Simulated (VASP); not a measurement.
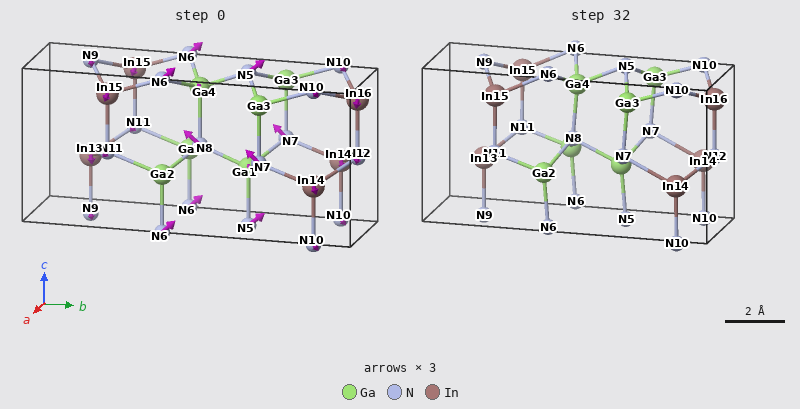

The structure of an interface cell of composition InGaN₂ before (left) and after (right) a relaxation, at one scale. The purple arrows give the displacements (the part carried along by the change of the cell is left out), magnified 3 times.

Style: ball-and-stick. Shown: the cell of the calculation, reduced to other axes (origin shifted), from a free direction. Lengths and directions refer to the drawn axes.

The run lets the atoms and part of the cell move.

Theory: Kohn-Sham DFT of a periodic cell, LDA, VASP PAW LDA potentials, recommended (VASP 6.6.1).

The input:
```
PREC = Accurate
ENCUT = 220
EDIFF = 1E-7
ISMEAR = 0
SIGMA = 0.05
LREAL = False
LASPH = True
NELM = 100
ALGO = Normal
ISIF = 3
LWAVE = False
LCHARG = False
GGA = CA
IBRION = 2
NSW = 60
EDIFFG = -0.02
LATTICE_CONSTRAINTS = .FALSE. .FALSE. .TRUE.
KPAR = 2
```

Command:
```bash
cat potpaw_LDA.64/Ga_d/POTCAR potpaw_LDA.64/N/POTCAR potpaw_LDA.64/In_d/POTCAR > POTCAR
mpirun -np 8 vasp_std > vasp.out
```

> What changed between the two?

Over 32 geometry steps the energy falls by 6.651 eV per cell of the calculation. The largest force component goes from 1.6 to 0.013 eV/Å. The pressure goes from −65.55 to −31.72 GPa. The largest moves relative to the cell, 0.26 Å, are those of N5 and N8. N8 goes along [0 −2 3]. Largest moves by element: N 0.26 Å, In 0.12 Å, Ga 0.05 Å. Cell: a unchanged at 3.370 Å, b 11.718 → 10.163 Å (−13.3 %), c unchanged at 5.460 Å. Volume −13.3 %. Among the contacts that change: N12–In13 2.276 → 2.043 Å, Ga2–N11 2.063 → 1.848 Å, Ga2–N6 2.064 → 1.936 Å, Ga1–N5 2.064 → 1.949 Å. Among the angles between lasting bonds that change: Ga4–N6–In15 107.5° → 94.7°, Ga1–N8–Ga2 106.4° → 94.8°, N5–Ga4–N6 106.4° → 95.4°. At step 1 the optimiser overshot: the energy rose above the start, and later steps came back. The volume changes by over a tenth within one run on a fixed set of plane waves, so the end point should be relaxed again from the new cell.

Time and hardware: the LDA cell relaxation behind this (16 atoms in its input) took 2.7 min on 8 MPI ranks of AMD EPYC 7R13 (Zen 3). The host was shared, so the time is rough.

A second look at the settings:

There is a fault in the input of the VASP run above. ENCUT = 220 eV lies below the default cutoff (ENMAX) of the N potential. An incomplete basis shows most in the stress, where it acts as a false pressure (Pulay stress), and so also in a relaxed cell. The usual choice for stresses is about 1.3 times the largest ENMAX.

So the calculation was run again with this line in the INCAR, all else as before:

```
ENCUT = 520
```

|  | first run | second run |
| --- | --- | --- |
| relaxed volume per atom (Å³) | 11.69 | 13.24 |
| relaxed length of the third cell vector (Å) | 10.163 | 11.514 |
| gap on the k mesh (eV) | 0.21 | 0.44 |

With the change the relaxed volume per atom grows by 1.55 Å³ (13 %) and the gap rises by 0.23 eV. As far as this setting goes, the second run's values are the better ones. The other settings and the input cell are as before, and weren't tested. The table's cell vectors are those of the input file, which needn't be the axes named or drawn above. Both runs hold part of the cell fixed (LATTICE_CONSTRAINTS).

Both runs used VASP 6.6.1, the later one in a build with local bug fixes that don't change this comparison. The second took 16 min on one core of an Intel Xeon 6975P-C, on a shared host.
